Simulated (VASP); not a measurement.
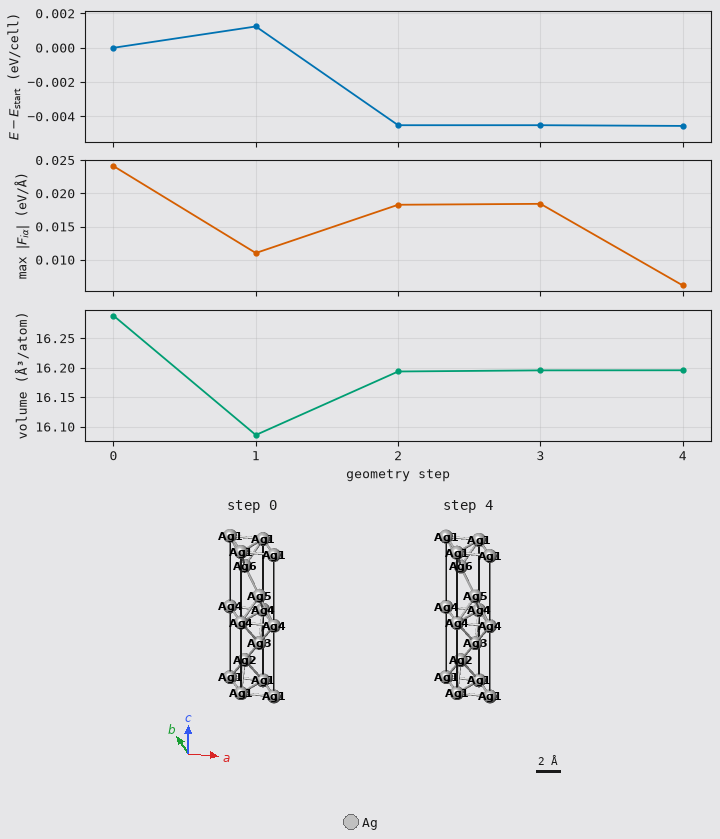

First and last geometry of a relaxation of an interface cell of composition Ag, with the history of the run. The picture is a ball-and-stick view of the cell of the calculation, seen from a free direction.

The run lets the atoms and part of the cell move.

These are results of VASP, Kohn-Sham DFT of a periodic cell, PBE, VASP PAW PBE potentials, recommended, not measurements.

Input
```
SYSTEM = Ag
ALGO = Fast ; EDIFF = 1E-6
EDIFFG = -0.01 ; ENCUT = 230
GGA = PE ; IBRION = 2
ISIF = 3 ; ISMEAR = 1
KPAR = 2 ; LASPH = .True.
LATTICE_CONSTRAINTS = .FALSE. .FALSE. .TRUE. ; LCHARG = .False.
LREAL = .False. ; LWAVE = .False.
NELM = 120 ; NSW = 90
PREC = Accurate ; SIGMA = 0.1
```

Launched with:
```bash
cat potpaw_PBE.64/Ag/POTCAR > POTCAR
mpirun -np 2 vasp_std > vasp.out
```

Did the run converge, and what did it change?

It converged. No atom moves by more than 0.005 Å relative to the cell. The drawn cell changes as follows: a = b unchanged at 2.845 Å, c 13.939 → 13.860 Å (−0.6 %); the volume changes by −0.6 %. Among the contacts that change: Ag2–Ag3 2.845 → 2.832 Å, Ag1–Ag2 2.845 → 2.836 Å. The energy falls by 4.6 meV per cell of the calculation in 4 geometry steps. Largest force component: 0.024 eV/Å at the start, 0.0061 eV/Å at the end. Pressure: −2.91 GPa at the start and −1.47 GPa at the end. At step 1 the optimiser overshot: the energy rose above the start, and the next steps came back.

The PBE cell relaxation behind this (6 atoms in its input) took 3.8 min of wall time on 2 MPI ranks of Intel Xeon Platinum 8488C (Sapphire Rapids). The host was shared with other jobs.

Checking the settings:

A setting needs another look in the VASP run above. ENCUT = 230 eV lies below the default cutoff (ENMAX) of the Ag potential. An incomplete basis shows most in the stress, where it acts as a false pressure (Pulay stress), and so also in a relaxed cell. The usual choice for stresses is about 1.3 times the largest ENMAX.

So the calculation was run again with this line in the INCAR, and nothing else changed:

```
ENCUT = 330
```

|  | first run | second run |
| --- | --- | --- |
| relaxed volume per atom (Å³) | 16.20 | 17.26 |
| relaxed length of the third cell vector (Å) | 13.860 | 14.771 |

With the change the relaxed volume per atom grows by 1.06 Å³ (6.5 %). As far as this setting goes, the second run's values are the better ones. But the second run ends far from its input cell, whose plane waves it kept, so it should be relaxed again from there. The other settings and the input cell are as before, and weren't tested. The table's cell vectors are those of the input file, which needn't be the axes named or drawn above. Both runs hold part of the cell fixed (LATTICE_CONSTRAINTS).

Both runs used VASP 6.6.1, the later one in a build with local bug fixes that don't change this comparison. The second took 5.5 min on one core of an Intel Xeon 6975P-C, on a shared host.
